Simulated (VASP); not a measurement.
# Workfunction calculation, with input and output: C (part 2 of 2)

The same run, continued: C (slab, 12 atoms in the cell); Kohn-Sham DFT of a periodic cell, LDA, VASP PAW LDA potentials, recommended, no spin polarisation (VASP 6.6.1); cutoff 300 eV, 4×6×1 k-mesh, Gaussian smearing of 0.05 eV. The structure derives from an entry of the Crystallography Open Database.

Geometry of the input (Å; fractional positions):
```
5.0441  0.0000  0.0000
-0.0000  2.5221  0.0000
0.0000  0.0000  14.0584
C  0.3450  1.0000  0.3557
C  0.2500  0.5000  0.4049
C  0.0000  0.5000  0.4683
C  0.0000  0.0000  0.5317
C  0.2500  0.0000  0.5951
C  0.3450  0.5000  0.6443
C  0.6550  1.0000  0.3557
C  0.7500  0.5000  0.4049
C  0.5000  0.5000  0.4683
C  0.5000  0.0000  0.5317
C  0.7500  0.0000  0.5951
C  0.6550  0.5000  0.6443
```

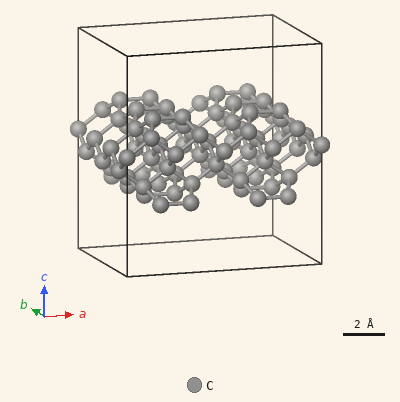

*The input geometry (ball-and-stick view of the 2 × 3 repeat of the cell, with the vacuum cut short, seen slightly off an axis).*

Parts of OUTCAR, continued:
```
 val. band max:        0.6846496361   @ k =   0.0000   0.0000   0.0000
 cond. band min:       0.7611885971   @ k =   0.0000   0.5000   0.0000
 fundamental gap:      0.0765389611
 Fermi energy:         0.7055407083

 k-point     1 :       0.0000    0.0000    0.0000
  band No.  band energies     occupation
      1     -21.6127      2.00000
      2     -19.5080      2.00000
      3     -17.4960      2.00000
      4     -16.6301      2.00000
      5     -15.1342      2.00000
      6     -14.4940      2.00000
      7     -13.2016      2.00000
      8     -10.0076      2.00000
      9      -9.5998      2.00000
     10      -8.7160      2.00000
     11      -6.6697      2.00000
     12      -6.4858      2.00000
     13      -5.9950      2.00000
     14      -5.5202      2.00000
     15      -5.0008      2.00000
     16      -4.9944      2.00000
     17      -3.7563      2.00000
     18      -3.3390      2.00000
     19      -3.0034      2.00000
     20      -2.8376      2.00000
     21      -2.7846      2.00000
     22      -1.6460      2.00000
     23      -0.3472      2.00000
     24       0.6846      1.44541
     25       1.3802      0.00000
     26       2.4186      0.00000
     27       3.9896      0.00000
     28       4.2471      0.00000
     29       5.3015      0.00000
     30       5.4061      0.00000
     31       5.4358      0.00000

 k-point     2 :       0.2500    0.0000    0.0000
  band No.  band energies     occupation
      1     -21.3784      2.00000
      2     -19.3756      2.00000
      3     -18.8713      2.00000
      4     -16.0308      2.00000
      5     -15.0642      2.00000
      6     -14.3063      2.00000
      7     -11.7960      2.00000
      8     -10.8093      2.00000
      9      -9.5048      2.00000
     10      -7.8251      2.00000
     11      -7.3384      2.00000
     12      -7.0062      2.00000
     13      -6.4761      2.00000
     14      -5.3213      2.00000
     15      -5.2759      2.00000
     16      -4.9032      2.00000
     17      -4.5936      2.00000
     18      -3.4900      2.00000
     19      -3.3759      2.00000
     20      -3.0118      2.00000
     21      -2.2936      2.00000
     22      -1.6710      2.00000
     23      -0.1939      2.00000
     24       0.7629      0.10453
     25       1.2669      0.00000
     26       2.2262      0.00000
     27       4.9807      0.00000
     28       5.3021      0.00000
     29       5.5222      0.00000
     30       5.8608      0.00000
     31       5.9192      0.00000

 k-point     3 :       0.5000    0.0000    0.0000
  band No.  band energies     occupation
      1     -20.9815      2.00000
      2     -19.7794      2.00000
      3     -19.2143      2.00000
      4     -16.6322      2.00000
      5     -14.3692      2.00000
      6     -13.7748      2.00000
      7     -10.9449      2.00000
      8      -9.9175      2.00000
      9      -9.6765      2.00000
     10      -9.1965      2.00000
     11      -8.5377      2.00000
     12      -6.1287      2.00000
     13      -6.0378      2.00000
     14      -5.2706      2.00000
     15      -5.2218      2.00000
     16      -5.2048      2.00000
     17      -5.1953      2.00000
     18      -4.8013      2.00000
     19      -3.2063      2.00000
     20      -3.0826      2.00000
     21      -1.8160      2.00000
     22      -1.7545      2.00000
     23      -0.0214      2.00000
     24       0.8556      0.00002
     25       1.0052      0.00000
     26       2.0095      0.00000
     27       5.6604      0.00000
     28       5.6671      0.00000
     29       5.9176      0.00000
     30       6.4264      0.00000
     31       6.6864      0.00000

 k-point     4 :       0.0000    0.1667    0.0000
  band No.  band energies     occupation
      1     -21.1034      2.00000
      2     -19.0131      2.00000
      3     -17.0166      2.00000
      4     -16.1479      2.00000
      5     -14.7037      2.00000
      6     -14.0316      2.00000
      7     -12.8426      2.00000
      8      -9.9909      2.00000
      9      -9.6206      2.00000
     10      -8.5652      2.00000
     11      -8.2157      2.00000
     12      -7.4671      2.00000
     13      -6.7329      2.00000
     14      -6.2083      2.00000
     15      -5.6809      2.00000
     16      -4.9588      2.00000
     17      -4.6772      2.00000
     18      -4.6468      2.00000
     19      -4.5914      2.00000
     20      -3.5380      2.00000
     21      -3.4437      2.00000
     22      -3.1514      2.00000
     23       0.3558      2.00000
     24       0.4189      2.00000
     25       1.6116      0.00000
     26       2.0744      0.00000
     27       4.9213      0.00000
     28       5.4708      0.00000
     29       5.7995      0.00000
     30       6.0076      0.00000
     31       6.3095      0.00000

 k-point     5 :       0.2500    0.1667    0.0000
  band No.  band energies     occupation
      1     -20.8698      2.00000
      2     -18.8809      2.00000
      3     -18.3802      2.00000
      4     -15.5911      2.00000
      5     -14.6006      2.00000
      6     -13.8536      2.00000
      7     -11.5112      2.00000
      8     -10.3886      2.00000
      9      -9.8138      2.00000
     10      -8.1414      2.00000
     11      -7.8483      2.00000
     12      -7.6152      2.00000
     13      -7.1931      2.00000
     14      -6.7600      2.00000
     15      -6.1139      2.00000
     16      -5.3077      2.00000
     17      -5.0507      2.00000
     18      -4.5904      2.00000
     19      -4.1311      2.00000
     20      -4.0049      2.00000
     21      -3.6638      2.00000
     22      -3.0004      2.00000
     23       0.4772      2.00000
     24       0.5921      1.99867
     25       1.4505      0.00000
     26       2.0455      0.00000
     27       5.1811      0.00000
     28       6.2115      0.00000
     29       6.2538      0.00000
     30       6.4425      0.00000
     31       7.1055      0.00000

 [... the levels of 6 k-points are left out ...]

 k-point    12 :       0.5000    0.5000    0.0000
  band No.  band energies     occupation
      1     -16.5954      2.00000
      2     -16.5954      2.00000
      3     -15.6113      2.00000
      4     -15.6113      2.00000
      5     -14.5761      2.00000
      6     -14.5761      2.00000
      7     -11.9178      2.00000
      8     -11.9178      2.00000
      9     -10.2206      2.00000
     10     -10.2206      2.00000
     11      -9.9062      2.00000
     12      -9.9062      2.00000
     13      -7.3447      2.00000
     14      -7.3447      2.00000
     15      -6.9404      2.00000
     16      -6.9404      2.00000
     17      -5.9074      2.00000
     18      -5.9074      2.00000
     19      -5.2426      2.00000
     20      -5.2426      2.00000
     21      -4.7180      2.00000
     22      -4.7180      2.00000
     23      -0.7790      2.00000
     24      -0.7790      2.00000
     25       0.5926      1.99860
     26       0.5926      1.99860
     27       5.0933      0.00000
     28       5.0933      0.00000
     29       6.1329      0.00000
     30       6.1329      0.00000
     31       7.4499      0.00000

------------------------ aborting loop because EDIFF is reached ----------------------------------------

  FORCE on cell =-STRESS in cart. coord.  units (eV):
  Direction    XX          YY          ZZ          XY          YZ          ZX
  --------------------------------------------------------------------------------------
  -------------------------------------------------------------------------------------
  Total      -34.6855568     -4.7090902     -4.3483898      0.0000000      0.0000000      0.0000000
  in kB     -310.7274918    -42.1859680    -38.9546656      0.0000000      0.0000000      0.0000000
  external PRESSURE =    -130.6227085 kB  Pullay stress =       0.0000000 kB

 VOLUME and BASIS-vectors are now :
 -----------------------------------------------------------------------------
  energy-cutoff  :      300.00
  volume of cell :      178.85
      direct lattice vectors                 reciprocal lattice vectors
     5.044132081  0.000000000  0.000000000     0.198250162  0.000000000  0.000000000
     0.000000000  2.522066041  0.000000000     0.000000000  0.396500323  0.000000000
     0.000000000  0.000000000 14.058425001     0.000000000  0.000000000  0.071131723

 POSITION                                       TOTAL-FORCE (eV/Angst)
 -----------------------------------------------------------------------------------
      1.74023      0.00000      5.00000         2.509396     -0.000000     -0.263001
      1.26103      1.26103      5.69169         2.643797      0.000000     -1.123063
      0.00000      1.26103      6.58337         0.000000     -0.000000     -1.637444
      0.00000      0.00000      7.47506         0.000000     -0.000000      1.637444
      1.26103      0.00000      8.36674         2.643797     -0.000000      1.123063
      1.74023      1.26103      9.05843         2.509396     -0.000000      0.263001
      3.30391      0.00000      5.00000        -2.509396      0.000000     -0.263001
      3.78310      1.26103      5.69169        -2.643797     -0.000000     -1.123063
      2.52207      1.26103      6.58337         0.000000     -0.000000      4.025854
      2.52207      0.00000      7.47506         0.000000     -0.000000     -4.025854
      3.78310      0.00000      8.36674        -2.643797     -0.000000      1.123063
      3.30391      1.26103      9.05843        -2.509396     -0.000000      0.263001
 -----------------------------------------------------------------------------------
    total drift:                                0.000000      0.000000      0.000000

  FREE ENERGIE OF THE ION-ELECTRON SYSTEM (eV)
  ---------------------------------------------------
  free  energy   TOTEN  =      -111.2541121055 eV

  energy  without entropy=     -111.2472048025  energy(sigma->0) =     -111.25065845

 vacuum level on the upper side and lower side of the slab         6.229         6.229
```

CONTCAR:
```
C
   1.00000000000000
     5.0441320809999999    0.0000000000000000    0.0000000000000000
     0.0000000000000000    2.5220660410000000    0.0000000000000000
     0.0000000000000000    0.0000000000000000   14.0584250014999999
  C
    12
Direct
     0.3449999999999989    0.0000000000000000    0.3556586174999978
     0.2500000000000000    0.5000000000000000    0.4048593636999982
     0.0000000000000000    0.5000000000000000    0.4682864545999976
     0.0000000000000000    0.0000000000000000    0.5317135454000024
     0.2500000000000000    0.0000000000000000    0.5951406363000018
     0.3449999999999989    0.5000000000000000    0.6443413825000022
     0.6550000000000011    0.0000000000000000    0.3556586174999978
     0.7500000000000000    0.5000000000000000    0.4048593636999982
     0.5000000000000000    0.5000000000000000    0.4682864545999976
     0.5000000000000000    0.0000000000000000    0.5317135454000024
     0.7500000000000000    0.0000000000000000    0.5951406363000018
     0.6550000000000011    0.5000000000000000    0.6443413825000022

  0.00000000E+00  0.00000000E+00  0.00000000E+00
  0.00000000E+00  0.00000000E+00  0.00000000E+00
  0.00000000E+00  0.00000000E+00  0.00000000E+00
  0.00000000E+00  0.00000000E+00  0.00000000E+00
  0.00000000E+00  0.00000000E+00  0.00000000E+00
  0.00000000E+00  0.00000000E+00  0.00000000E+00
  0.00000000E+00  0.00000000E+00  0.00000000E+00
  0.00000000E+00  0.00000000E+00  0.00000000E+00
  0.00000000E+00  0.00000000E+00  0.00000000E+00
  0.00000000E+00  0.00000000E+00  0.00000000E+00
  0.00000000E+00  0.00000000E+00  0.00000000E+00
  0.00000000E+00  0.00000000E+00  0.00000000E+00
```

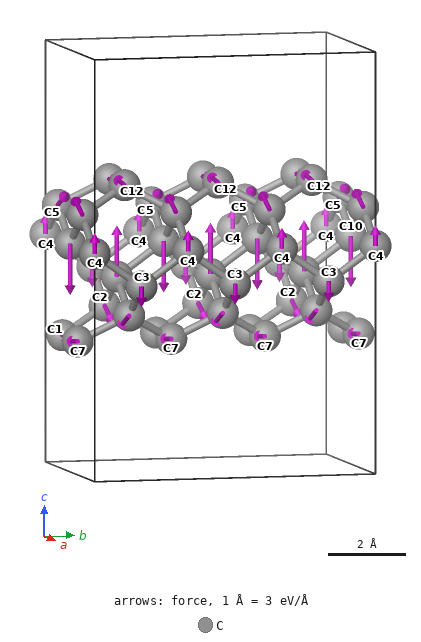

*Forces on the atoms as pink arrows (ball-and-stick view of the 1 × 3 repeat of the cell, with the vacuum cut short, seen slightly off an axis; atoms are numbered from 1 in the order of the input).*

The largest act on C9, C10 (4.03 eV/Å); C2, C5, C8, C11 (2.87 eV/Å); C1, C6, C7, C12 (2.52 eV/Å); C3, C4 (1.64 eV/Å). The geometry is not a stationary point of this energy.

Results in brief:

```csv
quantity,value
outcome,converged
electrons treated,48
free energy,−111.2541 eV
Fermi energy of the self-consistent step,0.706 eV
gap on the k-point mesh,none (metallic)
largest force (length of the vector),4.026 eV/Å
hardware,"2 threads of Intel Xeon (Sapphire Rapids), 64 GiB of memory available, shared host"
wall time,16 s (CPU time 26 s)
peak memory,0.13 GiB
```

A closer look at the VASP input:

There is a fault in the input of the VASP run above. ENCUT = 300 eV lies below the default cutoff (ENMAX) of the C potential. An incomplete basis shows most in the stress, where it acts as a false pressure (Pulay stress), and so also in a relaxed cell. The usual choice for stresses is about 1.3 times the largest ENMAX.

The run was repeated with this line in the INCAR, all else as before:

```
ENCUT = 520
```

|  | first run | second run |
| --- | --- | --- |
| pressure (GPa) | -13.06 | -4.25 |
| largest force on an atom (eV/Å) | 4.026 | 3.949 |

With the change the pressure rises by 8.81 GPa and the largest force falls by 0.077 eV/Å. As far as this setting goes, the second run's values are the better ones. The other settings and the input cell are as before, and weren't tested.

Both runs used VASP 6.6.1, the later one in a build with local bug fixes that don't change this comparison. The second took 59 s on one core of an Intel Xeon 6975P-C, on a shared host.

The run was started with:

```sh
cat potpaw_LDA.64/C/POTCAR > POTCAR
mpirun -np 2 vasp_std > vasp.out
```
